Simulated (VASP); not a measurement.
## Run report: Ru, geometry relaxation (part 2 of 3)

Continued. System: Ru (P6₃/mmc, 2 atoms in the cell). Method: Kohn-Sham DFT of a periodic cell, PBE, VASP PAW PBE potentials, recommended, no spin polarisation (VASP 6.6.1); cutoff 230 eV, 18×18×10 k-mesh, methfessel-paxton of 0.1 eV. The structure was built on a prototype by a generator; it need not be a known phase.

Geometry of the input (Å; fractional positions):
```
2.6900  0.0000  0.0000
-1.3450  2.3296  0.0000
0.0000  0.0000  4.2500
Ru 0.3333  0.6667  0.2500
Ru 0.6667  0.3333  0.7500
```

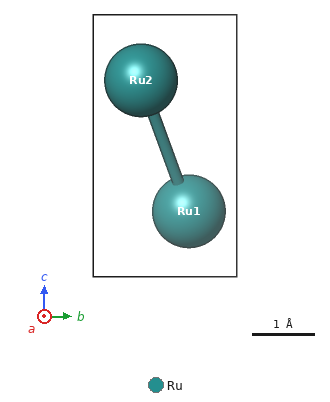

The input geometry (ball-and-stick view of the cell of the calculation, along the a axis; atoms are numbered from 1 in the order of the input).

## Parts of OUTCAR, continued
```
 Following reciprocal coordinates:
            Coordinates               Weight
  0.000000  0.000000  0.000000      1.000000
  0.055556 -0.000000  0.000000      6.000000
  0.111111 -0.000000  0.000000      6.000000
  0.166667  0.000000  0.000000      6.000000
  0.222222 -0.000000  0.000000      6.000000
  0.277778  0.000000  0.000000      6.000000
  0.333333 -0.000000  0.000000      6.000000
  0.388889  0.000000  0.000000      6.000000
  0.444444 -0.000000  0.000000      6.000000
  0.500000  0.000000  0.000000      3.000000
  0.055556  0.055556  0.000000      6.000000
  0.111111  0.055556  0.000000     12.000000
  0.166667  0.055556  0.000000     12.000000
  0.222222  0.055556  0.000000     12.000000
  0.277778  0.055556  0.000000     12.000000
  0.333333  0.055556  0.000000     12.000000
  0.388889  0.055556  0.000000     12.000000
  0.444444  0.055556  0.000000     12.000000
  0.111111  0.111111  0.000000      6.000000
  0.166667  0.111111  0.000000     12.000000
  0.222222  0.111111  0.000000     12.000000
  0.277778  0.111111  0.000000     12.000000
  0.333333  0.111111  0.000000     12.000000
  0.388889  0.111111  0.000000     12.000000
 [... further k-points ...]
   k-points           NKPTS =    222   k-points in BZ     NKDIM =    222   number of bands    NBANDS=     18
   number of dos      NEDOS =    301   number of ions     NIONS =      2
   total plane-waves  NPLWV =   4704
   dimension x,y,z NGX =    14 NGY =   14 NGZ =   24
   dimension x,y,z NGXF=    28 NGYF=   28 NGZF=   48
   ions per type =               2
   NGX,Y,Z   is equivalent  to a cutoff of   8.65,  8.65,  9.39 a.u.
   NGXF,Y,Z  is equivalent  to a cutoff of  17.30, 17.30, 18.78 a.u.
 SYSTEM =  unknown system
   PREC   = accura    normal or accurate (medium, high low for compatibility)
   ISTART =      0    job   : 0-new  1-cont  2-samecut
   ICHARG =      2    charge: 1-file 2-atom 10-const
   ISPIN  =      1    spin polarized calculation?
   LNONCOLLINEAR =      F non collinear calculations
   LSORBIT =      F    spin-orbit coupling
   LASPH  =      T    aspherical Exc in radial PAW
   ENCUT  =  230.0 eV  16.90 Ry    4.11 a.u.   3.33  3.33  5.26*2*pi/ulx,y,z
   NELM   =    120;   NELMIN=  2; NELMDL= -5     # of ELM steps
   EDIFF  = 0.1E-06   stopping-criterion for ELM
   LREAL  =      F    real-space projection
   EDIFFG = -.5E-02   stopping-criterion for IOM
   NSW    =     40    number of steps for IOM
   IBRION =      2    ionic relax: 0-MD 1-quasi-New 2-CG
   NFREE  =      1    steps in history (QN), initial steepest desc. (CG)
   ISIF   =      3    stress and relaxation
   ISYM   =      2    0-nonsym 1-usesym 2-fastsym
   POTIM  = 0.5000    time-step for ionic-motion
   TEBEG  =    0.0;   TEEND  =   0.0 temperature during run
   PSTRESS=    0.0 pullay stress
   NELECT =      28.0000    total number of electrons
   NUPDOWN=      -1.0000    fix difference up-down
   EMIN   =  10.00;   EMAX   =-10.00  energy-range for DOS
   EFERMI =   0.00;   METHOD = LEGACY
   ISMEAR =     1;   SIGMA  =   0.10  broadening in eV -4-tet -1-fermi 0-gaus
   EFERMI_NEDOS =   21; number of points for ismear=-14 and -15
   IALGO  =     38    algorithm
   IMIX   =      4    mixing-type and parameters
     AMIX     =   0.40;   BMIX     =  1.00
     AMIX_MAG =   1.60;   BMIX_MAG =  1.00
  volume/ion in A,a.u.               =      13.32        89.87
  Fermi-wavevector in a.u.,A,eV,Ry     =   1.664637  3.145707 37.701953  2.771015
  Thomas-Fermi vector in A             =   2.751146
   LORBIT       =      0    0 simple, 1 ext, 2 COOP (PROOUT), +10 PAW based schemes
   GGA     = PE    functional components
   LHFCALC =     F    Hartree Fock is set to
   AEXX    =    0.0000 exact exchange contribution
   IVDW    =     0    specifies the selected vdW correction
   LEPSILON=     F    determine dielectric tensor
   LRPA    =     F    only Hartree local field effects (RPA)
 conjugate gradient relaxation of ions
 non-spin polarized calculation
 Methfessel and Paxton  Order N= 1 SIGMA  =   0.10
  energy-cutoff  :      230.00
  volume of cell :       26.63
 maximum number of plane-waves:       222
 NGX is ok and might be reduce to    14
   NGX =  7   NGY =  7   NGZ = 11

--------------------------------------- Ionic step        1  -------------------------------------------

 number of electron      27.9999965 magnetization

 Free energy of the ion-electron system (eV)
  ---------------------------------------------------
  ext. energy  EPLUGINS =         0.00000000
  ---------------------------------------------------
  free energy    TOTEN  =       -18.31026004 eV

  energy without entropy =      -18.30959684  energy(sigma->0) =      -18.31003897

------------------------ aborting loop because EDIFF is reached ----------------------------------------

  FORCE on cell =-STRESS in cart. coord.  units (eV):
  Direction    XX          YY          ZZ          XY          YZ          ZX
  --------------------------------------------------------------------------------------
  -------------------------------------------------------------------------------------
  Total       -2.0096030     -2.0096030     -1.9003347     -0.0000000      0.0000000      0.0000000
  in kB     -120.8917674   -120.8917678   -114.3185086     -0.0000000      0.0000000      0.0000000
  external PRESSURE =    -118.7006812 kB  Pullay stress =       0.0000000 kB

 VOLUME and BASIS-vectors are now :
 -----------------------------------------------------------------------------
  energy-cutoff  :      230.00
  volume of cell :       26.63
      direct lattice vectors                 reciprocal lattice vectors
     2.690000000  0.000000000  0.000000000     0.371747212  0.214628353  0.000000000
    -1.345000000  2.329608340  0.000000000     0.000000000  0.429256705  0.000000000
     0.000000000  0.000000000  4.250000000     0.000000000  0.000000000  0.235294118

 POSITION                                       TOTAL-FORCE (eV/Angst)
 -----------------------------------------------------------------------------------
     -0.00000      1.55307      1.06250        -0.000000      0.000000      0.000000
      1.34500      0.77654      3.18750         0.000000     -0.000000      0.000000
 -----------------------------------------------------------------------------------
    total drift:                               -0.000004      0.000003     -0.000000

  FREE ENERGIE OF THE ION-ELECTRON SYSTEM (eV)
  ---------------------------------------------------
  free  energy   TOTEN  =       -18.3102600424 eV

  energy  without entropy=      -18.3095968395  energy(sigma->0) =      -18.31003897

--------------------------------------- Ionic step        2  -------------------------------------------

 number of electron      28.0000020 magnetization

------------------------ aborting loop because EDIFF is reached ----------------------------------------

  FORCE on cell =-STRESS in cart. coord.  units (eV):
  Direction    XX          YY          ZZ          XY          YZ          ZX
  --------------------------------------------------------------------------------------
  -------------------------------------------------------------------------------------
  Total       11.4793752     11.4793753     11.9390123     -0.0000000      0.0000000      0.0000000
  in kB      799.3588942    799.3588966    831.3654270     -0.0000000      0.0000000      0.0000000
  external PRESSURE =     810.0277393 kB  Pullay stress =       0.0000000 kB

 VOLUME and BASIS-vectors are now :
 -----------------------------------------------------------------------------
  energy-cutoff  :      230.00
  volume of cell :       23.01
      direct lattice vectors                 reciprocal lattice vectors
     2.559604158  0.000000000  0.000000000     0.390685410  0.225562326  0.000000000
    -1.279802079  2.216682227 -0.000000000     0.000000000  0.451124653  0.000000000
    -0.000000000  0.000000000  4.055185976     0.000000000  0.000000000  0.246597815

 POSITION                                       TOTAL-FORCE (eV/Angst)
 -----------------------------------------------------------------------------------
     -0.00000      1.47779      1.01380        -0.000000      0.000000     -0.000000
      1.27980      0.73889      3.04139         0.000000     -0.000000      0.000000
 -----------------------------------------------------------------------------------
    total drift:                               -0.000004      0.000002     -0.000000

  FREE ENERGIE OF THE ION-ELECTRON SYSTEM (eV)
  ---------------------------------------------------
  free  energy   TOTEN  =       -17.6126148858 eV

  energy  without entropy=      -17.6123463856  energy(sigma->0) =      -17.61252539

--------------------------------------- Ionic step        3  -------------------------------------------

 number of electron      27.9999964 magnetization

------------------------ aborting loop because EDIFF is reached ----------------------------------------

  FORCE on cell =-STRESS in cart. coord.  units (eV):
  Direction    XX          YY          ZZ          XY          YZ          ZX
  --------------------------------------------------------------------------------------
  -------------------------------------------------------------------------------------
  Total       -0.1498866     -0.1498866      0.0022313     -0.0000000      0.0000000      0.0000000
  in kB       -9.2020077     -9.2020078      0.1369877     -0.0000000      0.0000000      0.0000000
  external PRESSURE =      -6.0890093 kB  Pullay stress =       0.0000000 kB

 VOLUME and BASIS-vectors are now :
 -----------------------------------------------------------------------------
  energy-cutoff  :      230.00
  volume of cell :       26.10
      direct lattice vectors                 reciprocal lattice vectors
     2.671488757  0.000000000  0.000000000     0.374323118  0.216115552  0.000000000
    -1.335744379  2.313577133 -0.000000000     0.000000000  0.432231105  0.000000000
    -0.000000000  0.000000000  4.222343829     0.000000000  0.000000000  0.236835284

 POSITION                                       TOTAL-FORCE (eV/Angst)
 -----------------------------------------------------------------------------------
     -0.00000      1.54238      1.05559         0.000000      0.000000      0.000000
      1.33574      0.77119      3.16676        -0.000000     -0.000000      0.000000
 -----------------------------------------------------------------------------------
    total drift:                               -0.000004      0.000002     -0.000000

  FREE ENERGIE OF THE ION-ELECTRON SYSTEM (eV)
  ---------------------------------------------------
  free  energy   TOTEN  =       -18.3313827890 eV

  energy  without entropy=      -18.3307675594  energy(sigma->0) =      -18.33117771

--------------------------------------- Ionic step        4  -------------------------------------------

 number of electron      27.9999965 magnetization

------------------------ aborting loop because EDIFF is reached ----------------------------------------

  FORCE on cell =-STRESS in cart. coord.  units (eV):
  Direction    XX          YY          ZZ          XY          YZ          ZX
  --------------------------------------------------------------------------------------
  -------------------------------------------------------------------------------------
  Total       -0.0533157     -0.0533157      0.1011402     -0.0000000     -0.0000000      0.0000000
  in kB       -3.2766968     -3.2766968      6.2159189     -0.0000000     -0.0000000      0.0000000
  external PRESSURE =      -0.1124916 kB  Pullay stress =       0.0000000 kB

 VOLUME and BASIS-vectors are now :
 -----------------------------------------------------------------------------
  energy-cutoff  :      230.00
  volume of cell :       26.07
      direct lattice vectors                 reciprocal lattice vectors
     2.670524718  0.000000000  0.000000000     0.374458245  0.216193568  0.000000000
    -1.335262359  2.312742251 -0.000000000     0.000000000  0.432387137  0.000000000
    -0.000000000  0.000000000  4.220903535     0.000000000  0.000000000  0.236916099

 POSITION                                       TOTAL-FORCE (eV/Angst)
 -----------------------------------------------------------------------------------
     -0.00000      1.54183      1.05523        -0.000000      0.000000      0.000000
      1.33526      0.77091      3.16568         0.000000     -0.000000      0.000000
 -----------------------------------------------------------------------------------
    total drift:                               -0.000004      0.000002     -0.000000

  FREE ENERGIE OF THE ION-ELECTRON SYSTEM (eV)
  ---------------------------------------------------
  free  energy   TOTEN  =       -18.3314403870 eV

  energy  without entropy=      -18.3308278814  energy(sigma->0) =      -18.33123622

--------------------------------------- Ionic step        5  -------------------------------------------

 number of electron      27.9999965 magnetization

------------------------ aborting loop because EDIFF is reached ----------------------------------------

  FORCE on cell =-STRESS in cart. coord.  units (eV):
  Direction    XX          YY          ZZ          XY          YZ          ZX
  --------------------------------------------------------------------------------------
  -------------------------------------------------------------------------------------
  Total       -0.0136156     -0.0136156      0.1417119      0.0000000     -0.0000000      0.0000000
  in kB       -0.8371505     -0.8371505      8.7131277      0.0000000     -0.0000000      0.0000000
  external PRESSURE =       2.3462755 kB  Pullay stress =       0.0000000 kB

 VOLUME and BASIS-vectors are now :
```

(Continued in part 3 of 3.)

The PBE cell relaxation behind this (2 atoms in its input) took 1.8 min (wall time) on one MPI rank of Intel Xeon Platinum 8488C (Sapphire Rapids). The command was `mpirun -np 1 vasp_std > vasp.out`. The host was shared, so the time is rough.

Follow-up:

There is a fault in the input of the VASP run above. ENCUT = 230 eV lies below the default cutoff (ENMAX) of the Ru_pv potential. An incomplete basis shows most in the stress, where it acts as a false pressure (Pulay stress), and so also in a relaxed cell. The usual choice for stresses is about 1.3 times the largest ENMAX.

So the calculation was run again with this line in the INCAR, and nothing else changed:

```
ENCUT = 320
```

|  | first run | second run |
| --- | --- | --- |
| relaxed volume per atom (Å³) | 13.03 | 13.70 |
| relaxed length of the first cell vector (Å) | 2.669 | 2.715 |
| relaxed length of the third cell vector (Å) | 4.225 | 4.292 |

With the change the relaxed volume per atom grows by 0.67 Å³ (5.1 %). As far as this setting goes, the second run's values are the better ones. The other settings and the input cell are as before, and weren't tested.

Both runs used VASP 6.6.1, the later one in a build with local bug fixes that don't change this comparison. The second took 137 s on one core of an Intel Xeon Platinum 8375C, on a shared host.
